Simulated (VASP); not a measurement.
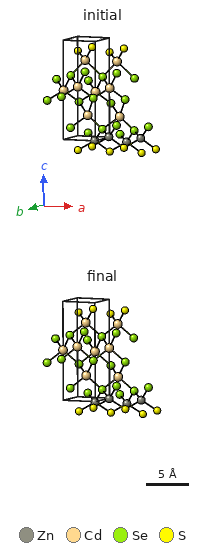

The structure of crystalline ZnCd3Se3S (a generated structure, set up in P1) before (top) and after (bottom) a relaxation, at one scale.

Style: ball-and-stick. Shown: the cell of the calculation, repeated 2 × 1 × 1 with one cell outlined, from a free direction.

The run lets cell and atoms move.

Method: Kohn-Sham DFT of a periodic cell, PBE, VASP PAW PBE potentials, recommended in VASP 6.6.1.

Input
```
PREC = Normal
ENCUT = 520
EDIFF = 1E-5
ISMEAR = 0
SIGMA = 0.05
LREAL = Auto
LASPH = T
NELM = 80
ALGO = Fast
ISIF = 3
LWAVE = F
LCHARG = F
GGA = PE
IBRION = 2
NSW = 110
EDIFFG = -0.03
ISYM = 0
```

Command:
```bash
cat potpaw_PBE.64/Zn/POTCAR potpaw_PBE.64/Cd/POTCAR potpaw_PBE.64/Se/POTCAR potpaw_PBE.64/S/POTCAR > POTCAR
mpirun -np 1 vasp_std > vasp.out
```

### Summarise the run.

After 30 geometry steps the energy has fallen by 0.828 eV per cell of the calculation. The largest force component goes from 2.3 to 0.014 eV/Å. Pressure: 1.84 GPa at the start and 0.10 GPa at the end. A Se atom moves most relative to the cell: 0.21 Å along [−3 −1 2]. By element the largest moves are Se 0.21 Å, Cd 0.20 Å, S 0.16 Å, Zn 0.12 Å. The volume changes by +0.6 %, with a 4.231 → 4.238 Å (+0.2 %), b 4.231 → 4.265 Å (+0.8 %), c 12.097 → 12.053 Å (−0.4 %), α 90.8° → 90.0°, γ 89.9° → 90.0°. Among the contacts that change: Cd–Se 3.054 → 2.670 Å, Cd–Se 2.447 → 2.667 Å, Se–Zn 2.318 → 2.513 Å, Cd–Se 2.864 → 2.671 Å. Among the angles between lasting bonds that change: Se–Cd–Se 116.2° → 105.1°, Cd–Se–Cd 116.2° → 105.1°, Se–Cd–Se 94.3° → 105.4°. The space group stays P1 (No. 1). It ran on 1 thread of Intel(R) Xeon(R) Platinum 8488C (Sapphire Rapids), with other jobs on the host.

The PBE cell relaxation behind this (8 atoms in its input) needed 16 min (wall time) on one MPI rank of Intel Xeon Platinum 8488C (Sapphire Rapids). The machine was shared with other jobs, which can slow a run.

A closer look at the VASP input:

The output of the VASP run above holds a warning:

```
You have a (more or less) 'small supercell' and for smaller cells
it is recommended to use the reciprocal-space projection scheme!
The real-space optimization is not efficient for small cells and it
is also less accurate ...
Therefore, set LREAL=.FALSE. in the INCAR file.
```

LREAL = Auto evaluates the projectors on a real-space grid. That approximation is meant to save time in large cells, and LREAL = .FALSE. avoids its error.

So the calculation was run again with this line in the INCAR, and nothing else changed:

```
LREAL = .FALSE.
```

The warning no longer appears.

|  | first run | second run |
| --- | --- | --- |
| relaxed length of the first cell vector (Å) | 4.238 | 4.240 |
| relaxed length of the second cell vector (Å) | 4.265 | 4.272 |
| relaxed length of the third cell vector (Å) | 12.053 | 12.046 |

Here the values hardly move, which could only be known by checking.

Both runs used VASP 6.6.1, the later one in a build with local bug fixes. The second took 20 min on one core of an Intel Xeon Platinum 8375C, on a shared host.
